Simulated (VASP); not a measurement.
Run report: SbW2, geometry relaxation (part 2 of 2)

SbW2 (Fm-3m, 3 atoms in the cell); Kohn-Sham DFT of a periodic cell, PBE, VASP PAW PBE potentials, recommended, no spin polarisation (VASP 6.6.1); cutoff 600 eV, 7×7×7 k-mesh, fermi-dirac of 0.05 eV. The structure was built on a prototype by a generator; it need not be a known phase. It belongs to a series of runs on one base structure; here: pressure_gpa = 0.

Geometry of the input (Å; fractional positions):
```
0.0000  3.1330  3.1330
3.1330  0.0000  3.1330
3.1330  3.1330  0.0000
Sb 0.5000  0.5000  0.5000
W  0.2500  0.2500  0.2500
W  0.7500  0.7500  0.7500
```

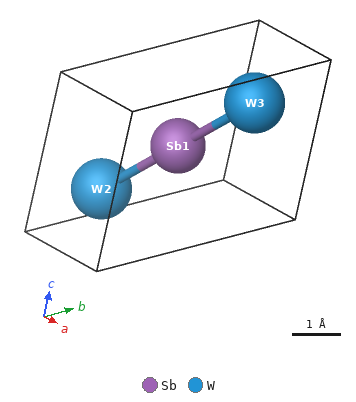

Fig. 1: The geometry at step 1, counting from 0 (ball-and-stick view of the cell of the calculation, seen slightly off an axis; atoms are numbered from 1 in the order of the input).

**Parts of OUTCAR, continued**
```
------------------------ aborting loop because EDIFF is reached ----------------------------------------

  FORCE on cell =-STRESS in cart. coord.  units (eV):
  Direction    XX          YY          ZZ          XY          YZ          ZX
  --------------------------------------------------------------------------------------
  -------------------------------------------------------------------------------------
  Total        0.0888005      0.0888005      0.0888005      0.0000000      0.0000000      0.0000000
  in kB        2.3131862      2.3131862      2.3131862      0.0000000      0.0000000      0.0000000
  external PRESSURE =       2.3131862 kB  Pullay stress =       0.0000000 kB

 VOLUME and BASIS-vectors are now :
 -----------------------------------------------------------------------------
  energy-cutoff  :      600.00
  volume of cell :       61.51
      direct lattice vectors                 reciprocal lattice vectors
     0.000000000  3.133010000  3.133010000    -0.159590937  0.159590937  0.159590937
     3.133010000  0.000000000  3.133010000     0.159590937 -0.159590937  0.159590937
     3.133010000  3.133010000  0.000000000     0.159590937  0.159590937 -0.159590937

 POSITION                                       TOTAL-FORCE (eV/Angst)
 -----------------------------------------------------------------------------------
      3.13301      3.13301      3.13301        -0.000000      0.000000      0.000000
      1.56651      1.56651      1.56651         0.000000      0.000000      0.000000
      4.69951      4.69951      4.69951        -0.000000     -0.000000     -0.000000
 -----------------------------------------------------------------------------------
    total drift:                                0.000000      0.000000      0.000000

  FREE ENERGIE OF THE ION-ELECTRON SYSTEM (eV)
  ---------------------------------------------------
  free  energy   TOTEN  =       -25.6002859599 eV

  energy  without entropy=      -25.5646709358  energy(sigma->0) =      -25.58247845

--------------------------------------- Ionic step        2  -------------------------------------------

 number of electron      33.0000002 magnetization

------------------------ aborting loop because EDIFF is reached ----------------------------------------

  FORCE on cell =-STRESS in cart. coord.  units (eV):
  Direction    XX          YY          ZZ          XY          YZ          ZX
  --------------------------------------------------------------------------------------
  -------------------------------------------------------------------------------------
  Total       -0.1942670     -0.1942670     -0.1942670      0.0000000      0.0000000      0.0000000
  in kB       -5.0388918     -5.0388918     -5.0388918      0.0000000      0.0000000      0.0000000
  external PRESSURE =      -5.0388918 kB  Pullay stress =       0.0000000 kB

 VOLUME and BASIS-vectors are now :
 -----------------------------------------------------------------------------
  energy-cutoff  :      600.00
  volume of cell :       61.77
      direct lattice vectors                 reciprocal lattice vectors
     0.000000000  3.137483908  3.137483908    -0.159363367  0.159363367  0.159363367
     3.137483908  0.000000000  3.137483908     0.159363367 -0.159363367  0.159363367
     3.137483908  3.137483908 -0.000000000     0.159363367  0.159363367 -0.159363367

 POSITION                                       TOTAL-FORCE (eV/Angst)
 -----------------------------------------------------------------------------------
      3.13748      3.13748      3.13748         0.000000      0.000000      0.000000
      1.56874      1.56874      1.56874        -0.000000     -0.000000      0.000000
      4.70623      4.70623      4.70623         0.000000      0.000000     -0.000000
 -----------------------------------------------------------------------------------
    total drift:                                0.000000      0.000000      0.000000

  FREE ENERGIE OF THE ION-ELECTRON SYSTEM (eV)
  ---------------------------------------------------
  free  energy   TOTEN  =       -25.6000429050 eV

  energy  without entropy=      -25.5641483118  energy(sigma->0) =      -25.58209561

--------------------------------------- Ionic step        3  -------------------------------------------

 number of electron      33.0000001 magnetization

 Free energy of the ion-electron system (eV)
  ---------------------------------------------------
  ext. energy  EPLUGINS =         0.00000000
  ---------------------------------------------------
  free energy    TOTEN  =       -25.60034017 eV

  energy without entropy =      -25.56464270  energy(sigma->0) =      -25.58249143

 E-fermi :   9.3204     XC(G=0): -11.7428

 val. band max:        9.3018535358   @ k =  -0.4286   0.1429   0.0000
 cond. band min:       9.3286531594   @ k =   0.2857   0.2857   0.0000
 fundamental gap:      0.0267996237
 Fermi energy:         9.3203914846

 k-point     1 :       0.0000    0.0000    0.0000
  band No.  band energies     occupation
      1     -64.7540      2.00000
      2     -64.7241      2.00000
      3     -29.0544      2.00000
      4     -29.0544      2.00000
      5     -29.0544      2.00000
      6     -28.8681      2.00000
      7     -28.8681      2.00000
      8     -28.8681      2.00000
      9      -2.8958      2.00000
     10       4.2749      2.00000
     11       4.2749      2.00000
     12       4.2749      2.00000
     13       6.2905      2.00000
     14       6.2905      2.00000
     15      10.1454      0.00000
     16      10.9688      0.00000
     17      10.9688      0.00000
     18      10.9688      0.00000
     19      12.8281      0.00000
     20      12.8281      0.00000

 k-point     2 :       0.1429    0.0000    0.0000
  band No.  band energies     occupation
      1     -64.7525      2.00000
      2     -64.7256      2.00000
      3     -29.0486      2.00000
      4     -29.0459      2.00000
      5     -29.0459      2.00000
      6     -28.8794      2.00000
      7     -28.8779      2.00000
      8     -28.8779      2.00000
      9      -2.6888      2.00000
     10       4.0406      2.00000
     11       4.4052      2.00000
     12       4.4052      2.00000
     13       6.4476      2.00000
     14       6.4476      2.00000
     15      10.3182      0.00000
     16      10.6226      0.00000
     17      10.6226      0.00000
     18      10.8153      0.00000
     19      11.6564      0.00000
     20      11.6564      0.00000

 k-point     3 :       0.2857    0.0000    0.0000
  band No.  band energies     occupation
      1     -64.7483      2.00000
      2     -64.7296      2.00000
      3     -29.0298      2.00000
      4     -29.0215      2.00000
      5     -29.0215      2.00000
      6     -28.9106      2.00000
      7     -28.9050      2.00000
      8     -28.9050      2.00000
      9      -2.1613      2.00000
     10       3.5811      2.00000
     11       4.7355      2.00000
     12       4.7355      2.00000
     13       6.9221      2.00000
     14       6.9221      2.00000
     15       9.1634      1.91706
     16       9.7977      0.00014
     17       9.7977      0.00014
     18      10.0180      0.00000
     19      10.2876      0.00000
     20      10.2876      0.00000

 k-point     4 :       0.4286    0.0000    0.0000
  band No.  band energies     occupation
      1     -64.7422      2.00000
      2     -64.7355      2.00000
      3     -28.9972      2.00000
      4     -28.9856      2.00000
      5     -28.9856      2.00000
      6     -28.9532      2.00000
      7     -28.9431      2.00000
      8     -28.9431      2.00000
      9      -1.6462      2.00000
     10       3.2092      2.00000
     11       5.0580      2.00000
     12       5.0580      2.00000
     13       7.6471      2.00000
     14       7.6471      2.00000
     15       8.4550      2.00000
     16       8.7132      1.99999
     17       9.0844      1.98232
     18       9.0844      1.98232
     19       9.1386      1.94860
     20       9.1386      1.94860

 k-point     5 :       0.1429    0.1429    0.0000
  band No.  band energies     occupation
      1     -64.7521      2.00000
      2     -64.7259      2.00000
      3     -29.0613      2.00000
      4     -29.0613      2.00000
      5     -29.0118      2.00000
      6     -28.9172      2.00000
      7     -28.8630      2.00000
      8     -28.8630      2.00000
      9      -2.6213      2.00000
     10       3.8189      2.00000
     11       4.5420      2.00000
     12       4.5420      2.00000
     13       6.3849      2.00000
     14       6.5601      2.00000
     15      10.2403      0.00000
     16      10.2601      0.00000
     17      10.2601      0.00000
     18      10.9972      0.00000
     19      11.0937      0.00000
     20      12.8002      0.00000

 [... the levels of 14 k-points are left out ...]

 k-point    20 :      -0.2857    0.4286    0.1429
  band No.  band energies     occupation
      1     -64.7394      2.00000
      2     -64.7381      2.00000
      3     -29.1108      2.00000
      4     -29.0906      2.00000
      5     -28.9965      2.00000
      6     -28.9385      2.00000
      7     -28.8471      2.00000
      8     -28.8321      2.00000
      9      -1.1696      2.00000
     10       3.4047      2.00000
     11       3.9256      2.00000
     12       5.7871      2.00000
     13       6.6501      2.00000
     14       7.4306      2.00000
     15       7.5381      2.00000
     16       8.8934      1.99961
     17       9.0823      1.98303
     18       9.7124      0.00079
     19       9.8858      0.00002
     20      10.2542      0.00000

------------------------ aborting loop because EDIFF is reached ----------------------------------------

  FORCE on cell =-STRESS in cart. coord.  units (eV):
  Direction    XX          YY          ZZ          XY          YZ          ZX
  --------------------------------------------------------------------------------------
  -------------------------------------------------------------------------------------
  Total        0.0037055      0.0037055      0.0037055      0.0000000      0.0000000      0.0000000
  in kB        0.0964044      0.0964044      0.0964044      0.0000000      0.0000000      0.0000000
  external PRESSURE =       0.0964044 kB  Pullay stress =       0.0000000 kB

 VOLUME and BASIS-vectors are now :
 -----------------------------------------------------------------------------
  energy-cutoff  :      600.00
  volume of cell :       61.58
      direct lattice vectors                 reciprocal lattice vectors
     0.000000000  3.134334399  3.134334399    -0.159523502  0.159523502  0.159523502
     3.134334399  0.000000000  3.134334399     0.159523502 -0.159523502  0.159523502
     3.134334399  3.134334399 -0.000000000     0.159523502  0.159523502 -0.159523502

 POSITION                                       TOTAL-FORCE (eV/Angst)
 -----------------------------------------------------------------------------------
      3.13433      3.13433      3.13433        -0.000000      0.000000     -0.000000
      1.56717      1.56717      1.56717        -0.000000     -0.000000      0.000000
      4.70150      4.70150      4.70150         0.000000      0.000000      0.000000
 -----------------------------------------------------------------------------------
    total drift:                                0.000000      0.000000      0.000000

  FREE ENERGIE OF THE ION-ELECTRON SYSTEM (eV)
  ---------------------------------------------------
  free  energy   TOTEN  =       -25.6003401670 eV

  energy  without entropy=      -25.5646427017  energy(sigma->0) =      -25.58249143

 reached required accuracy - stopping structural energy minimisation
```

**CONTCAR**
```
SbW2
   1.00000000000000
     0.0000000000000000    3.1343343988363705    3.1343343988363705
     3.1343343988363705    0.0000000000000000    3.1343343988363705
     3.1343343988363705    3.1343343988363705   -0.0000000000000000
  Sb              W
     1     2
Direct
     0.5000000000000000    0.5000000000000000    0.5000000000000000
     0.2500000000000000    0.2500000000000000    0.2500000000000000
     0.7500000000000000    0.7500000000000000    0.7500000000000000

  0.00000000E+00  0.00000000E+00  0.00000000E+00
  0.00000000E+00  0.00000000E+00  0.00000000E+00
  0.00000000E+00  0.00000000E+00  0.00000000E+00
```

**Trajectory as extended XYZ (Å, eV, eV/Å), 3 frames, from step=0 to step=2**
```
3
Lattice="0.0000 3.1330 3.1330 3.1330 0.0000 3.1330 3.1330 3.1330 0.0000" Properties=species:S:1:pos:R:3:forces:R:3 step=0 energy=-25.60029
Sb    3.1330    3.1330    3.1330    0.0000   0.0000   0.0000
W     1.5665    1.5665    1.5665    0.0000   0.0000   0.0000
W     4.6995    4.6995    4.6995    0.0000   0.0000   0.0000
3
Lattice="0.0000 3.1375 3.1375 3.1375 0.0000 3.1375 3.1375 3.1375 -0.0000" Properties=species:S:1:pos:R:3:forces:R:3 step=1 energy=-25.60004
Sb    3.1375    3.1375    3.1375    0.0000   0.0000   0.0000
W     1.5687    1.5687    1.5687    0.0000   0.0000   0.0000
W     4.7062    4.7062    4.7062    0.0000   0.0000   0.0000
3
Lattice="0.0000 3.1343 3.1343 3.1343 0.0000 3.1343 3.1343 3.1343 -0.0000" Properties=species:S:1:pos:R:3:forces:R:3 step=2 energy=-25.60034
Sb    3.1343    3.1343    3.1343    0.0000   0.0000   0.0000
W     1.5672    1.5672    1.5672    0.0000   0.0000   0.0000
W     4.7015    4.7015    4.7015    0.0000   0.0000   0.0000
```

**Summary**

| quantity | value |
| --- | --- |
| outcome | converged |
| space group (tolerance 0.01 Å) | Fm-3m (225) |
| electrons treated | 33 |
| free energy | −25.6003 eV |
| Fermi energy | 9.320 eV |
| gap on the k-point mesh | none (metallic) |
| pressure | 0.01 GPa |
| final volume | 61.58 Å³ |
| largest force (length of the vector) at the end | under 0.001 eV/Å |
| final cell | a = 4.433 Å, b = 4.433 Å, c = 4.433 Å, α = 60.00°, β = 60.00°, γ = 60.00° |
| wall time | 41 s |
| peak memory | 0.21 GiB |

**Notes**

Spin–orbit coupling is left out, which matters for W.

Hardware used: one MPI rank of Intel Xeon 6975P-C (Granite Rapids). The host was shared with other jobs.

Refining the calculation:

The output of the VASP run above holds a warning:

```
Your highest band is occupied at some k-points! Unless you are
performing a calculation for an insulator or semiconductor, without
unoccupied bands, you have included TOO FEW BANDS!! Please increase
the parameter NBANDS in file INCAR to ensure that the highest band
is unoccupied at all k-points. It is always recommended to include
a few unoccupied bands to accelerate the convergence of
molecular-dynamics runs (even for insulators or semiconductors),
since the presence of unoccupied bands improves wavefunction
prediction and helps to suppress 'band-crossings'.
```

With 20 bands the highest one wasn't always empty. A run without an empty band can't tell whether further states should be occupied, and if they should, its results are off.

The run was repeated with this line in the INCAR, and nothing else changed:

```
NBANDS = 28
```

The warning no longer appears.

|  | first run | second run |
| --- | --- | --- |
| energy per atom, σ → 0 (eV) | -8.5275 | -8.5275 |
| relaxed volume per atom (Å³) | 20.53 | 20.53 |
| relaxed length of the first cell vector (Å) | 4.433 | 4.433 |

Here the values hardly move, which could only be known by checking.

Both runs used VASP 6.6.1, the later one in a build with local bug fixes. The second took 80 s on one core of an Intel Xeon Platinum 8375C, on a shared host.

The run was started with:

```sh
cat potpaw_PBE.64/Sb/POTCAR potpaw_PBE.64/W_sv/POTCAR > POTCAR
mpirun -np 1 vasp_std > vasp.out
```
